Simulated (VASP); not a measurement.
**Run report: Al$_{3}$InSb$_{4}$, band-structure run (part 2 of 2)**

Continued. System: Al$_{3}$InSb$_{4}$ (Cm, 8 atoms in the cell). Method: Kohn-Sham DFT of a periodic cell, PBEsol, VASP PAW PBE potentials, recommended, no spin polarisation (VASP 6.6.1); cutoff 200 eV, 8×8×5 k-mesh, Gaussian smearing of 0.02 eV. 

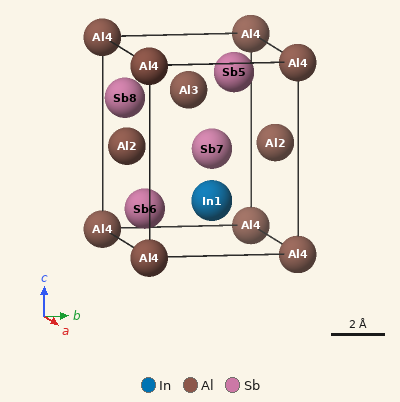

Figure 1. The structure (spheres-only view of the cell of the calculation, seen slightly off an axis; atoms are numbered from 1 in the order of the input).

## Parts of OUTCAR, continued
```
 k-point     1 :       0.0000    0.0000    0.0000
  band No.  band energies     occupation
      1      -9.5053      2.00000
      2      -9.4878      2.00000
      3      -9.4637      2.00000
      4      -9.4006      2.00000
      5      -9.3930      2.00000
      6      -5.9074      2.00000
      7      -4.4834      2.00000
      8      -4.2813      2.00000
      9      -4.1813      2.00000
     10      -0.6815      2.00000
     11      -0.3069      2.00000
     12      -0.2336      2.00000
     13       2.1371      2.00000
     14       2.1730      2.00000
     15       3.0905      2.00000
     16       3.2247      2.00000
     17       3.9511      2.00000
     18       3.9898      2.00000
     19       4.8979      2.00000
     20       4.9447      2.00000
     21       4.9949      2.00000
     22       6.0389      0.00000
     23       6.1037      0.00000
     24       6.5972      0.00000
     25       6.9054      0.00000
     26       7.9742      0.00000
     27       7.9786      0.00000
     28       8.0006      0.00000
     29       8.6650      0.00000
     30       8.7065      0.00000
     31       9.0927      0.00000

 k-point     2 :       0.1250    0.0000    0.0000
  band No.  band energies     occupation
      1      -9.5084      2.00000
      2      -9.4858      2.00000
      3      -9.4655      2.00000
      4      -9.3956      2.00000
      5      -9.3927      2.00000
      6      -5.7999      2.00000
      7      -4.4296      2.00000
      8      -4.2509      2.00000
      9      -4.1037      2.00000
     10      -0.5964      2.00000
     11      -0.3091      2.00000
     12      -0.2357      2.00000
     13       1.9772      2.00000
     14       2.0688      2.00000
     15       2.7686      2.00000
     16       3.0672      2.00000
     17       3.2569      2.00000
     18       3.7781      2.00000
     19       3.8542      2.00000
     20       4.6091      2.00000
     21       4.8163      2.00000
     22       6.7614      0.00000
     23       6.8666      0.00000
     24       7.3542      0.00000
     25       7.6603      0.00000
     26       7.9020      0.00000
     27       8.2428      0.00000
     28       8.4016      0.00000
     29       8.5042      0.00000
     30       8.6242      0.00000
     31       8.7194      0.00000

 k-point     3 :       0.2500    0.0000    0.0000
  band No.  band energies     occupation
      1      -9.5121      2.00000
      2      -9.4861      2.00000
      3      -9.4685      2.00000
      4      -9.3983      2.00000
      5      -9.3938      2.00000
      6      -5.4891      2.00000
      7      -4.2832      2.00000
      8      -4.1440      2.00000
      9      -3.9801      2.00000
     10      -0.5008      2.00000
     11      -0.2977      2.00000
     12      -0.2794      2.00000
     13       1.6171      2.00000
     14       1.7601      2.00000
     15       2.1543      2.00000
     16       2.3201      2.00000
     17       2.6847      2.00000
     18       3.2563      2.00000
     19       3.3591      2.00000
     20       3.8622      2.00000
     21       4.4853      2.00000
     22       7.0863      0.00000
     23       7.3354      0.00000
     24       7.6124      0.00000
     25       7.9579      0.00000
     26       8.2224      0.00000
     27       8.3780      0.00000
     28       8.7406      0.00000
     29       8.9982      0.00000
     30       9.2245      0.00000
     31       9.5075      0.00000

 k-point     4 :       0.3750    0.0000    0.0000
  band No.  band energies     occupation
      1      -9.5209      2.00000
      2      -9.4857      2.00000
      3      -9.4668      2.00000
      4      -9.4023      2.00000
      5      -9.3912      2.00000
      6      -5.0174      2.00000
      7      -4.1324      2.00000
      8      -4.0813      2.00000
      9      -3.9415      2.00000
     10      -0.5337      2.00000
     11      -0.3786      2.00000
     12      -0.2851      2.00000
     13       0.9800      2.00000
     14       1.5078      2.00000
     15       1.8216      2.00000
     16       1.8866      2.00000
     17       2.7177      2.00000
     18       2.9577      2.00000
     19       3.0461      2.00000
     20       3.1774      2.00000
     21       4.0157      2.00000
     22       6.7450      0.00000
     23       7.4721      0.00000
     24       7.9073      0.00000
     25       8.1544      0.00000
     26       8.2710      0.00000
     27       8.4556      0.00000
     28       8.7203      0.00000
     29       9.0336      0.00000
     30       9.4873      0.00000
     31       9.8485      0.00000

 k-point     5 :       0.5000    0.0000    0.0000
  band No.  band energies     occupation
      1      -9.5259      2.00000
      2      -9.4839      2.00000
      3      -9.4631      2.00000
      4      -9.4038      2.00000
      5      -9.3897      2.00000
      6      -4.5121      2.00000
      7      -4.4629      2.00000
      8      -3.9954      2.00000
      9      -3.9023      2.00000
     10      -0.5162      2.00000
     11      -0.4648      2.00000
     12      -0.0030      2.00000
     13       0.1044      2.00000
     14       1.7164      2.00000
     15       1.8030      2.00000
     16       2.2880      2.00000
     17       2.3639      2.00000
     18       2.6385      2.00000
     19       2.6901      2.00000
     20       3.4025      2.00000
     21       3.5327      2.00000
     22       7.3345      0.00000
     23       7.4041      0.00000
     24       7.6274      0.00000
     25       7.7837      0.00000
     26       8.3860      0.00000
     27       8.4680      0.00000
     28       8.9763      0.00000
     29       9.0260      0.00000
     30       9.4181      0.00000
     31       9.4890      0.00000

 [... the levels of 18 k-points are left out ...]

 k-point    24 :       0.2500    0.0000    0.2000
  band No.  band energies     occupation
      1      -9.5121      2.00000
      2      -9.4840      2.00000
      3      -9.4677      2.00000
      4      -9.3959      2.00000
      5      -9.3945      2.00000
      6      -5.3959      2.00000
      7      -4.4774      2.00000
      8      -4.2565      2.00000
      9      -3.8249      2.00000
     10      -0.5617      2.00000
     11      -0.3002      2.00000
     12       0.1219      2.00000
     13       1.6452      2.00000
     14       1.8053      2.00000
     15       1.9171      2.00000
     16       2.0984      2.00000
     17       2.2845      2.00000
     18       3.2321      2.00000
     19       3.8001      2.00000
     20       4.3273      2.00000
     21       4.4589      2.00000
     22       6.5247      0.00000
     23       6.8078      0.00000
     24       7.2862      0.00000
     25       8.5509      0.00000
     26       8.6565      0.00000
     27       8.8060      0.00000
     28       9.0222      0.00000
     29       9.2892      0.00000
     30       9.3667      0.00000
     31       9.6243      0.00000

 [... further k-points ...]

------------------------ aborting loop because EDIFF is reached ----------------------------------------

  FORCE on cell =-STRESS in cart. coord.  units (eV):
  Direction    XX          YY          ZZ          XY          YZ          ZX
  --------------------------------------------------------------------------------------
  -------------------------------------------------------------------------------------
  Total       -1.1801457     -1.1787250     -1.1787250     -0.0092718     -0.0175057      0.0092718
  in kB       -7.9584758     -7.9488952     -7.9488952     -0.0625254     -0.1180522      0.0625256
  external PRESSURE =      -7.9520887 kB  Pullay stress =       0.0000000 kB

 VOLUME and BASIS-vectors are now :
 -----------------------------------------------------------------------------
  energy-cutoff  :      200.00
  volume of cell :      237.58
      direct lattice vectors                 reciprocal lattice vectors
     0.000000000 -3.097567970 -3.097567970     0.040360224 -0.121044585 -0.201789332
     3.097291155  6.192957780 -3.095389810     0.080720447  0.080744747 -0.080744747
     6.193123315 -3.095629770  3.095629770     0.121099683 -0.040381884  0.040381884

 POSITION                                       TOTAL-FORCE (eV/Angst)
 -----------------------------------------------------------------------------------
      3.08419     -0.00416     -3.09341         0.003306     -0.004364      0.004364
      3.13652     -3.09021     -0.00735        -0.000296     -0.001243      0.001243
      6.19621     -0.00432      0.00432         0.003173      0.001903     -0.001903
      9.25892      0.00146     -3.09903         0.004824      0.000397     -0.000397
      7.67660     -1.49964     -1.59793         0.001367      0.000942     -0.000942
      1.48045     -1.61694     -1.48063        -0.002792      0.002521     -0.002521
      4.76360      1.55198     -1.55198        -0.004704      0.003454     -0.003454
      4.66137     -1.53171      1.53171        -0.004878     -0.003611      0.003611
 -----------------------------------------------------------------------------------
    total drift:                                0.001221     -0.001732      0.001885

  FREE ENERGIE OF THE ION-ELECTRON SYSTEM (eV)
  ---------------------------------------------------
  free  energy   TOTEN  =       -34.0804512012 eV

  energy  without entropy=      -34.0804512012  energy(sigma->0) =      -34.08045120
```

## CONTCAR
```
Al3InSb4
   1.00000000000000
     0.0000000000000000   -3.0975679696000000   -3.0975679696000000
     3.0972911545000001    6.1929577795000004   -3.0953898098999999
     6.1931233152000003   -3.0956297701000000    3.0956297701000000
  In              Al              Sb
     1     3     4
Direct
     0.7491987013796404    0.4983974027592737    0.2487443403025296
     0.5021282355593897    0.0042564711187794    0.5043231048455752
     0.2497314150942884    0.4994628301885840    0.7507077338487136
     0.9988658784208724    0.9977317568417448    0.9960488853573750
     0.8137973893693200    0.6275947787386400    0.9256641522207474
     0.5542480153446832    0.1084960306893734    0.1847864540321424
     0.3175741776746577    0.6351483553493154    0.4515274124006510
     0.0644561871571483    0.1289123743142895    0.6881979169922730

  0.00000000E+00  0.00000000E+00  0.00000000E+00
  0.00000000E+00  0.00000000E+00  0.00000000E+00
  0.00000000E+00  0.00000000E+00  0.00000000E+00
  0.00000000E+00  0.00000000E+00  0.00000000E+00
  0.00000000E+00  0.00000000E+00  0.00000000E+00
  0.00000000E+00  0.00000000E+00  0.00000000E+00
  0.00000000E+00  0.00000000E+00  0.00000000E+00
  0.00000000E+00  0.00000000E+00  0.00000000E+00
```

The run was set up as follows.

## INCAR
```
SYSTEM = Al3InSb4
  PREC = Accurate
  ENCUT = 200
  EDIFF = 1E-6
  ISMEAR = 0
  SIGMA = 0.02
  LREAL = .FALSE.
  LASPH = .TRUE.
  NELM = 80
  ALGO = Normal
  ISIF = 2
  LWAVE = .FALSE.
  LCHARG = .FALSE.
  GGA = PS
  NBANDS = 31
  KPAR = 2
```

## KPOINTS
```
Automatic mesh
0
G
  8 8 5
  0 0 0
```

## KPOINTS_OPT
```
path GYFLI,I1ZF1,YX1,XGN,MG
10
line-mode
reciprocal
 0.0000000000  0.0000000000  0.0000000000  G
 0.0000000000 -0.5000000000  1.0000000000  Y

 0.0000000000 -0.5000000000  1.0000000000  Y
 0.0000000000  0.2031250000  1.2812500000  F

 0.0000000000  0.2031250000  1.2812500000  F
 0.0000000000 -0.5000000000  0.5000000000  L

 0.0000000000 -0.5000000000  0.5000000000  L
 0.4687500000 -0.7343750000  0.5000000000  I

 0.5312500000 -0.2656250000 -0.5000000000  I1
 0.0000000000  0.0000000000 -0.5000000000  Z

 0.0000000000  0.0000000000 -0.5000000000  Z
 0.0000000000 -1.2031250000 -0.2812500000  F1

 0.0000000000 -0.5000000000  1.0000000000  Y
 0.3125000000 -0.6562500000  1.0000000000  X1

 0.6875000000 -0.3437500000  0.0000000000  X
 0.0000000000  0.0000000000  0.0000000000  G

 0.0000000000  0.0000000000  0.0000000000  G
 0.5000000000 -0.5000000000  0.5000000000  N

 0.5000000000 -0.5000000000  0.0000000000  M
 0.0000000000  0.0000000000  0.0000000000  G
```

## POSCAR
```
Al3InSb4                                
1.0
    0.0000000000     -3.0975679696     -3.0975679696
    3.0972911545      6.1929577795     -3.0953898099
    6.1931233152     -3.0956297701      3.0956297701
  In              Al              Sb            
     1     3     4
Direct
     0.7491987013796372    0.4983974027592748    0.2487443403025307
     0.5021282355593912    0.0042564711187822    0.5043231048455736
     0.2497314150942916    0.4994628301885832    0.7507077338487145
     0.9988658784208718    0.9977317568417436    0.9960488853573719
     0.8137973893693187    0.6275947787386377    0.9256641522207445
     0.5542480153446854    0.1084960306893711    0.1847864540321393
     0.3175741776746586    0.6351483553493171    0.4515274124006494
     0.0644561871571453    0.1289123743142906    0.6881979169922759
```

Launched with:
```bash
cat potpaw_PBE.64/In_d/POTCAR potpaw_PBE.64/Al/POTCAR potpaw_PBE.64/Sb/POTCAR > POTCAR
mpirun -np 2 vasp_std > vasp.out
```

## Results in brief

```tsv
quantity	value
outcome	converged
space group (tolerance 0.01 Å)	Cm (8)
electrons treated	42
free energy	−34.0805 eV
Fermi energy of the self-consistent step	5.111 eV
gap on the k-point mesh	0.91 eV
gap on the band path	0.91 eV
pressure	−0.80 GPa
largest force (length of the vector)	0.007 eV/Å
hardware	2 threads of AMD EPYC (Zen 5), 64 GiB of memory available, shared host
wall time	46 s (CPU time 92 s)
peak memory	0.34 GiB
```

Refining the calculation:

There is a fault in the input of the VASP run above. ENCUT = 200 eV lies below the default cutoff (ENMAX) of the In_d potential. An incomplete basis shows most in the stress, where it acts as a false pressure (Pulay stress), and so also in a relaxed cell. The usual choice for stresses is about 1.3 times the largest ENMAX.

The run was repeated with this line in the INCAR, and nothing else changed:

```
ENCUT = 320
```

|  | first run | second run |
| --- | --- | --- |
| pressure (GPa) | -0.80 | 1.45 |
| gap on the k mesh (eV) | 0.91 | 0.92 |
| largest force on an atom (eV/Å) | 0.007 | 0.009 |

With the change the pressure rises by 2.25 GPa. As far as this setting goes, the second run's values are the better ones. The other settings and the input cell are as before, and weren't tested.

Both runs used VASP 6.6.1, the later one in a build with local bug fixes that don't change this comparison. The second took 5.1 min on one core of an Intel Xeon 6975P-C, on a shared host.
